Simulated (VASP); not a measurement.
Geometry relaxation of TiC (part 2 of 3)

TiC (Fm-3m, 2 atoms in the cell); Kohn-Sham DFT of a periodic cell, PBE, VASP PAW PBE potentials, recommended, no spin polarisation (VASP 6.6.1); cutoff 200 eV, 16×16×16 k-mesh, Gaussian smearing of 0.1 eV. The structure derives from an entry of the Crystallography Open Database.

Geometry of the input (Å; fractional positions):
```
-0.0000  2.0760  2.0760
2.0760  -0.0000  2.0760
2.0760  2.0760  -0.0000
Ti 0.0000  0.0000  0.0000
C  0.5000  0.5000  0.5000
```

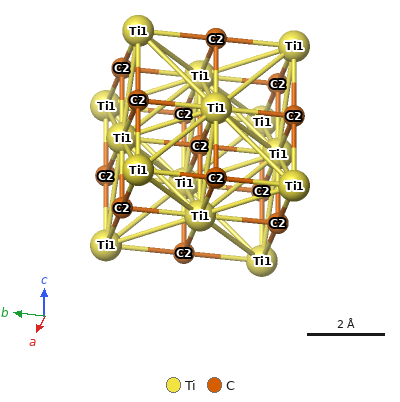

**Figure 1.** The input geometry (ball-and-stick view of the cell 4 times as large as that of the calculation, set on its symmetry axes, seen at an oblique angle; atoms are numbered from 1 in the order of the input). An atom can appear more than once, as a periodic image.

## OSZICAR, continued
```
RMM:   5    -0.187219319437E+02   -0.11926E-06   -0.29364E-05  4753   0.292E-02    0.852E-03
RMM:   6    -0.187219248662E+02    0.70775E-05   -0.56041E-06  4143   0.134E-02    0.111E-02
RMM:   7    -0.187219330104E+02   -0.81442E-05   -0.91173E-06  4432   0.177E-02    0.109E-02
RMM:   8    -0.187219320195E+02    0.99091E-06   -0.30034E-06  3665   0.818E-03    0.100E-02
RMM:   9    -0.187219319379E+02    0.81577E-07   -0.73495E-07  3031   0.464E-03
   7 F= -.18721932E+02 E0= -.18721179E+02  d E =-.727975E-05
       N       E                     dE             d eps       ncg     rms          rms(c)
DAV:   1    -0.187219394806E+02   -0.74611E-05   -0.17798E-04  3648   0.216E-01    0.221E-02
RMM:   2    -0.187219384557E+02    0.10249E-05   -0.20376E-05  4038   0.512E-02    0.502E-03
RMM:   3    -0.187219387086E+02   -0.25287E-06   -0.49031E-06  4075   0.163E-02    0.186E-03
RMM:   4    -0.187219386436E+02    0.64974E-07   -0.29313E-06  3773   0.102E-02    0.177E-03
RMM:   5    -0.187219385196E+02    0.12400E-06   -0.10541E-06  3199   0.519E-03    0.161E-03
RMM:   6    -0.187219382776E+02    0.24199E-06   -0.21918E-07  2268   0.317E-03    0.130E-03
RMM:   7    -0.187219397785E+02   -0.15009E-05   -0.29723E-07  2511   0.322E-03    0.414E-04
RMM:   8    -0.187219393313E+02    0.44720E-06   -0.10170E-07  1975   0.256E-03    0.205E-04
RMM:   9    -0.187219391576E+02    0.17368E-06   -0.67647E-08  1742   0.212E-03    0.223E-04
RMM:  10    -0.187219391092E+02    0.48489E-07   -0.76391E-08  1627   0.201E-03
   8 F= -.18721939E+02 E0= -.18721187E+02  d E =-.144510E-04
       N       E                     dE             d eps       ncg     rms          rms(c)
DAV:   1    -0.187219412023E+02   -0.20446E-05   -0.29650E-05  3832   0.854E-02    0.112E-02
RMM:   2    -0.187219387337E+02    0.24686E-05   -0.35663E-06  4018   0.216E-02    0.317E-03
RMM:   3    -0.187219390271E+02   -0.29347E-06   -0.84660E-07  3542   0.707E-03    0.123E-03
RMM:   4    -0.187219398353E+02   -0.80811E-06   -0.54113E-07  3011   0.512E-03    0.505E-04
RMM:   5    -0.187219402818E+02   -0.44651E-06   -0.16048E-07  2114   0.270E-03    0.522E-04
RMM:   6    -0.187219405017E+02   -0.21999E-06   -0.54337E-08  1618   0.209E-03    0.458E-04
RMM:   7    -0.187219399218E+02    0.57990E-06   -0.12163E-07  2039   0.236E-03    0.192E-04
RMM:   8    -0.187219401671E+02   -0.24530E-06   -0.34617E-08  1386   0.189E-03    0.148E-04
RMM:   9    -0.187219402291E+02   -0.61993E-07   -0.71887E-08  1302   0.185E-03
   9 F= -.18721940E+02 E0= -.18721188E+02  d E =-.155709E-04
       N       E                     dE             d eps       ncg     rms          rms(c)
DAV:   1    -0.187219411282E+02   -0.96104E-06   -0.15433E-05  3588   0.640E-02    0.763E-03
RMM:   2    -0.187219397808E+02    0.13474E-05   -0.19438E-06  3935   0.159E-02    0.191E-03
RMM:   3    -0.187219399128E+02   -0.13203E-06   -0.48688E-07  3247   0.540E-03    0.718E-04
RMM:   4    -0.187219402947E+02   -0.38193E-06   -0.31542E-07  2552   0.385E-03    0.420E-04
RMM:   5    -0.187219405144E+02   -0.21965E-06   -0.91190E-08  1674   0.238E-03    0.312E-04
RMM:   6    -0.187219404930E+02    0.21350E-07   -0.56561E-08  1315   0.193E-03
  10 F= -.18721940E+02 E0= -.18721188E+02  d E =-.158349E-04
```

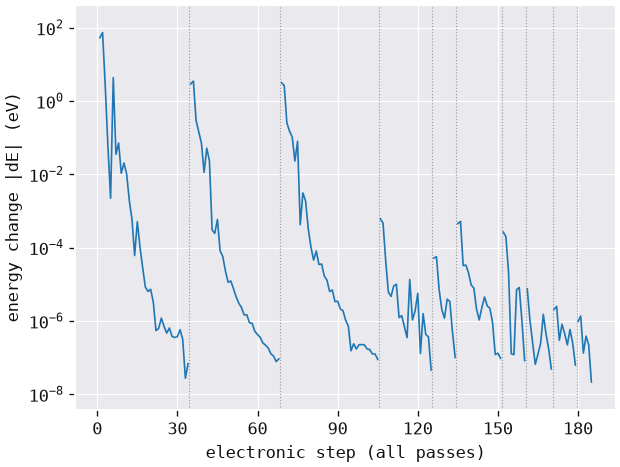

**Figure 2.** Convergence of the self-consistent field: energy change |dE| against the electronic step. Each stretch between dotted lines is the SCF of one geometry step of a relaxation. The 10 ionic steps take 6 to 37 electronic steps each. The density is held fixed in the first few steps, and dE rises again when its update begins.

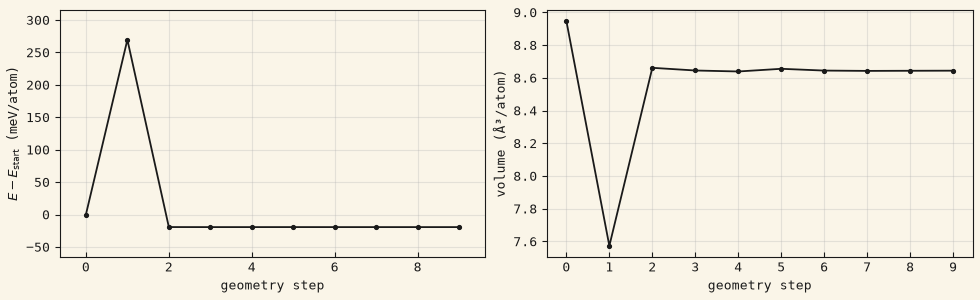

**Figure 3.** Progress of the relaxation, step by step (steps are counted from 0).

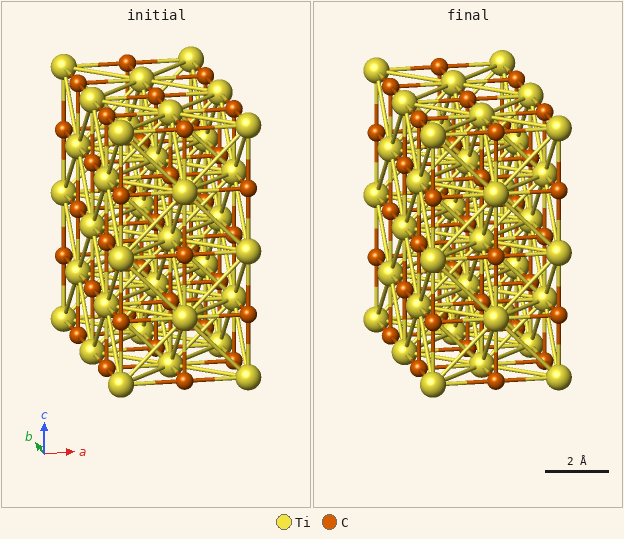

**Figure 4.** Before (left) and after (right) the relaxation, at one scale (ball-and-stick view of the cell 4 times as large as that of the calculation, set on its symmetry axes, repeated 1 × 2 × 2, seen slightly off an axis). Over 9 geometry steps the energy falls by 19.4 meV per atom. All forces vanish by symmetry, so only the cell relaxes. The atoms keep their places relative to the cell (all moves are under 0.005 Å). Cell: a = b = c 4.152 → 4.105 Å (−1.1 %). Volume −3.4 %. Distances before and after: Ti1–Ti1 2.936 → 2.902 Å, Ti1–C2 2.076 → 2.052 Å. The space group stays Fm-3m (No. 225). (Atoms are counted from 1 in the order of the input.)

## Parts of OUTCAR
```
SYSTEM = TiC
   PREC = Accurate
   ENCUT = 200
   EDIFF = 1E-7
   ISMEAR = 0
   LREAL = .FALSE.
   LASPH = .TRUE.
   NELM = 100
   ISIF = 3
   GGA = PE
   IBRION = 2
   NSW = 80
   EDIFFG = -0.002

 ion  position               nearest neighbor table
   1  0.000  0.000  0.000-   2 2.08   2 2.08   2 2.08   2 2.08   2 2.08   2 2.08
   2  0.500  0.500  0.500-   1 2.08   1 2.08   1 2.08   1 2.08   1 2.08   1 2.08

  LATTYP: Found a face centered cubic cell.
 ALAT       =     4.1520810760

  Lattice vectors:

 A1 = (   0.0000000000,   2.0760405380,   2.0760405380)
 A2 = (   2.0760405380,   0.0000000000,   2.0760405380)
 A3 = (   2.0760405380,   2.0760405380,   0.0000000000)

Analysis of symmetry for initial positions (statically):
=====================================================================
 Subroutine PRICEL returns:
 Original cell was already a primitive cell.

 Routine SETGRP: Setting up the symmetry group for a
 face centered cubic supercell.

 Subroutine GETGRP returns: Found 48 space group operations
 (whereof 48 operations were pure point group operations)
 out of a pool of 48 trial point group operations.

The static configuration has the point symmetry O_h .

Analysis of symmetry for dynamics (positions and initial velocities):
=====================================================================
 Subroutine PRICEL returns:
 Original cell was already a primitive cell.

 Routine SETGRP: Setting up the symmetry group for a
 face centered cubic supercell.

 Subroutine GETGRP returns: Found 48 space group operations
 (whereof 48 operations were pure point group operations)
 out of a pool of 48 trial point group operations.

The dynamic configuration has the point symmetry O_h .

 Subroutine INISYM returns: Found 48 space group operations
 (whereof 48 operations are pure point group operations),
 and found     1 'primitive' translations

----------------------------------------------------------------------------------------

                                     Primitive cell

  volume of cell :      17.8952

  direct lattice vectors                    reciprocal lattice vectors
     0.000000000  2.076040538  2.076040538    -0.240843081  0.240843081  0.240843081
     2.076040538  0.000000000  2.076040538     0.240843081 -0.240843081  0.240843081
     2.076040538  2.076040538  0.000000000     0.240843081  0.240843081 -0.240843081

  length of vectors
     2.935964685  2.935964685  2.935964685     0.417152453  0.417152453  0.417152453

  position of ions in fractional coordinates (direct lattice)
     0.000000000  0.000000000  0.000000000
     0.500000000  0.500000000  0.500000000

  ion indices of the primitive-cell ions
   primitive index   ion index
                 1           1
                 2           2

----------------------------------------------------------------------------------------

 KPOINTS: regular mesh

Automatic generation of k-mesh.
 Grid dimensions read from file:
 generate k-points for:   16   16   16

 Generating k-lattice:

  Cartesian coordinates                     Fractional coordinates (reciprocal lattice)
    -0.015052693  0.015052693  0.015052693     0.062500000  0.000000000  0.000000000
     0.015052693 -0.015052693  0.015052693     0.000000000  0.062500000  0.000000000
     0.015052693  0.015052693 -0.015052693     0.000000000  0.000000000  0.062500000

  Length of vectors
     0.026072028  0.026072028  0.026072028

  Shift w.r.t. Gamma in fractional coordinates (k-lattice)
     0.000000000  0.000000000  0.000000000

 Subroutine IBZKPT returns following result:
 ===========================================

 Found    145 irreducible k-points:

 Following reciprocal coordinates:
            Coordinates               Weight
  0.000000  0.000000  0.000000      1.000000
  0.062500  0.000000  0.000000      8.000000
  0.125000  0.000000  0.000000      8.000000
  0.187500  0.000000  0.000000      8.000000
  0.250000  0.000000  0.000000      8.000000
  0.312500  0.000000  0.000000      8.000000
  0.375000  0.000000  0.000000      8.000000
  0.437500  0.000000  0.000000      8.000000
  0.500000  0.000000  0.000000      4.000000
  0.062500  0.062500  0.000000      6.000000
  0.125000  0.062500  0.000000     24.000000
  0.187500  0.062500  0.000000     24.000000
  0.250000  0.062500  0.000000     24.000000
  0.312500  0.062500  0.000000     24.000000
  0.375000  0.062500  0.000000     24.000000
  0.437500  0.062500  0.000000     24.000000
  0.500000  0.062500  0.000000     24.000000
 -0.437500  0.062500  0.000000     24.000000
 -0.375000  0.062500  0.000000     24.000000
 -0.312500  0.062500  0.000000     24.000000
 -0.250000  0.062500  0.000000     24.000000
 -0.187500  0.062500  0.000000     24.000000
 -0.125000  0.062500  0.000000     24.000000
 -0.062500  0.062500  0.000000     12.000000
 [... further k-points ...]
   k-points           NKPTS =    145   k-points in BZ     NKDIM =    145   number of bands    NBANDS=     12
   number of dos      NEDOS =    301   number of ions     NIONS =      2
   total plane-waves  NPLWV =   2744
   dimension x,y,z NGX =    14 NGY =   14 NGZ =   14
   dimension x,y,z NGXF=    28 NGYF=   28 NGZF=   28
   ions per type =               1   1
   NGX,Y,Z   is equivalent  to a cutoff of   7.93,  7.93,  7.93 a.u.
   NGXF,Y,Z  is equivalent  to a cutoff of  15.85, 15.85, 15.85 a.u.
 SYSTEM =  TiC
   PREC   = accura    normal or accurate (medium, high low for compatibility)
   ISTART =      0    job   : 0-new  1-cont  2-samecut
   ICHARG =      2    charge: 1-file 2-atom 10-const
   ISPIN  =      1    spin polarized calculation?
   LNONCOLLINEAR =      F non collinear calculations
   LSORBIT =      F    spin-orbit coupling
   LASPH  =      T    aspherical Exc in radial PAW
   ENCUT  =  200.0 eV  14.70 Ry    3.83 a.u.   3.39  3.39  3.39*2*pi/ulx,y,z
   NELM   =    100;   NELMIN=  2; NELMDL= -5     # of ELM steps
   EDIFF  = 0.1E-06   stopping-criterion for ELM
   LREAL  =      F    real-space projection
   EDIFFG = -.2E-02   stopping-criterion for IOM
   NSW    =     80    number of steps for IOM
   IBRION =      2    ionic relax: 0-MD 1-quasi-New 2-CG
   NFREE  =      1    steps in history (QN), initial steepest desc. (CG)
   ISIF   =      3    stress and relaxation
   ISYM   =      2    0-nonsym 1-usesym 2-fastsym
   POTIM  = 0.5000    time-step for ionic-motion
   TEBEG  =    0.0;   TEEND  =   0.0 temperature during run
   PSTRESS=    0.0 pullay stress
   NELECT =      16.0000    total number of electrons
   NUPDOWN=      -1.0000    fix difference up-down
   EMIN   =  10.00;   EMAX   =-10.00  energy-range for DOS
   EFERMI =   0.00;   METHOD = LEGACY
   ISMEAR =     0;   SIGMA  =   0.10  broadening in eV -4-tet -1-fermi 0-gaus
   EFERMI_NEDOS =   21; number of points for ismear=-14 and -15
   IALGO  =     68    algorithm
   IMIX   =      4    mixing-type and parameters
     AMIX     =   0.40;   BMIX     =  1.00
     AMIX_MAG =   1.60;   BMIX_MAG =  1.00
  volume/ion in A,a.u.               =       8.95        60.38
  Fermi-wavevector in a.u.,A,eV,Ry     =   1.577135  2.980354 33.842537  2.487356
  Thomas-Fermi vector in A             =   2.677863
   LORBIT       =      0    0 simple, 1 ext, 2 COOP (PROOUT), +10 PAW based schemes
   GGA     = PE    functional components
   LHFCALC =     F    Hartree Fock is set to
   AEXX    =    0.0000 exact exchange contribution
   IVDW    =     0    specifies the selected vdW correction
   LEPSILON=     F    determine dielectric tensor
   LRPA    =     F    only Hartree local field effects (RPA)
 conjugate gradient relaxation of ions
 non-spin polarized calculation
 RMM-DIIS sequential band-by-band and
 Gauss-broadening in eV      SIGMA  =   0.10
  energy-cutoff  :      200.00
  volume of cell :       17.90
 maximum number of plane-waves:       125
 NGX is ok and might be reduce to    14
   NGX =  7   NGY =  7   NGZ =  7

--------------------------------------- Ionic step        1  -------------------------------------------

 number of electron      16.0000041 magnetization

 Free energy of the ion-electron system (eV)
  ---------------------------------------------------
  ext. energy  EPLUGINS =         0.00000000
  ---------------------------------------------------
  free energy    TOTEN  =       -18.68322035 eV

  energy without entropy =      -18.68162046  energy(sigma->0) =      -18.68242041

------------------------ aborting loop because EDIFF is reached ----------------------------------------

  FORCE on cell =-STRESS in cart. coord.  units (eV):
  Direction    XX          YY          ZZ          XY          YZ          ZX
  --------------------------------------------------------------------------------------
  -------------------------------------------------------------------------------------
  Total       -2.2416871     -2.2416871     -2.2416871     -0.0000000     -0.0000000     -0.0000000
  in kB     -200.7003319   -200.7003319   -200.7003319     -0.0000000     -0.0000000     -0.0000000
  external PRESSURE =    -200.7003319 kB  Pullay stress =       0.0000000 kB

 VOLUME and BASIS-vectors are now :
 -----------------------------------------------------------------------------
  energy-cutoff  :      200.00
  volume of cell :       17.90
      direct lattice vectors                 reciprocal lattice vectors
     0.000000000  2.076040538  2.076040538    -0.240843081  0.240843081  0.240843081
     2.076040538  0.000000000  2.076040538     0.240843081 -0.240843081  0.240843081
     2.076040538  2.076040538  0.000000000     0.240843081  0.240843081 -0.240843081

 POSITION                                       TOTAL-FORCE (eV/Angst)
 -----------------------------------------------------------------------------------
      0.00000      0.00000      0.00000        -0.000000      0.000000      0.000000
      2.07604      2.07604      2.07604         0.000000     -0.000000      0.000000
 -----------------------------------------------------------------------------------
    total drift:                               -0.000000      0.000000      0.000000

  FREE ENERGIE OF THE ION-ELECTRON SYSTEM (eV)
  ---------------------------------------------------
  free  energy   TOTEN  =       -18.6832203543 eV

  energy  without entropy=      -18.6816204606  energy(sigma->0) =      -18.68242041

--------------------------------------- Ionic step        2  -------------------------------------------

 number of electron      15.9999958 magnetization

------------------------ aborting loop because EDIFF is reached ----------------------------------------
```

(Continued in part 3 of 3.)

Timing: the PBE cell relaxation behind this (2 atoms in its input) took 70 s (wall time) on one MPI rank of Intel Xeon Platinum 8488C (Sapphire Rapids). Command: `mpirun -np 1 vasp_std > vasp.out`. The host was shared, so the time is rough.

A closer look at the VASP input:

A setting needs another look in the VASP run above. ENCUT = 200 eV lies below the default cutoff (ENMAX) of the C potential. An incomplete basis shows most in the stress, where it acts as a false pressure (Pulay stress), and so also in a relaxed cell. The usual choice for stresses is about 1.3 times the largest ENMAX.

So the calculation was run again with this line in the INCAR, all else as before:

```
ENCUT = 520
```

|  | first run | second run |
| --- | --- | --- |
| relaxed volume per atom (Å³) | 8.64 | 10.17 |
| relaxed length of the first cell vector (Å) | 2.902 | 3.064 |

With the change the relaxed volume per atom grows by 1.53 Å³ (18 %). As far as this setting goes, the second run's values are the better ones. But the second run ends far from its input cell, whose plane waves it kept, so it should be relaxed again from there. The other settings and the input cell are as before, and weren't tested.

Both runs used VASP 6.6.1, the later one in a build with local bug fixes that don't change this comparison. The second took 219 s on one core of an Intel Xeon 6975P-C, on a shared host.
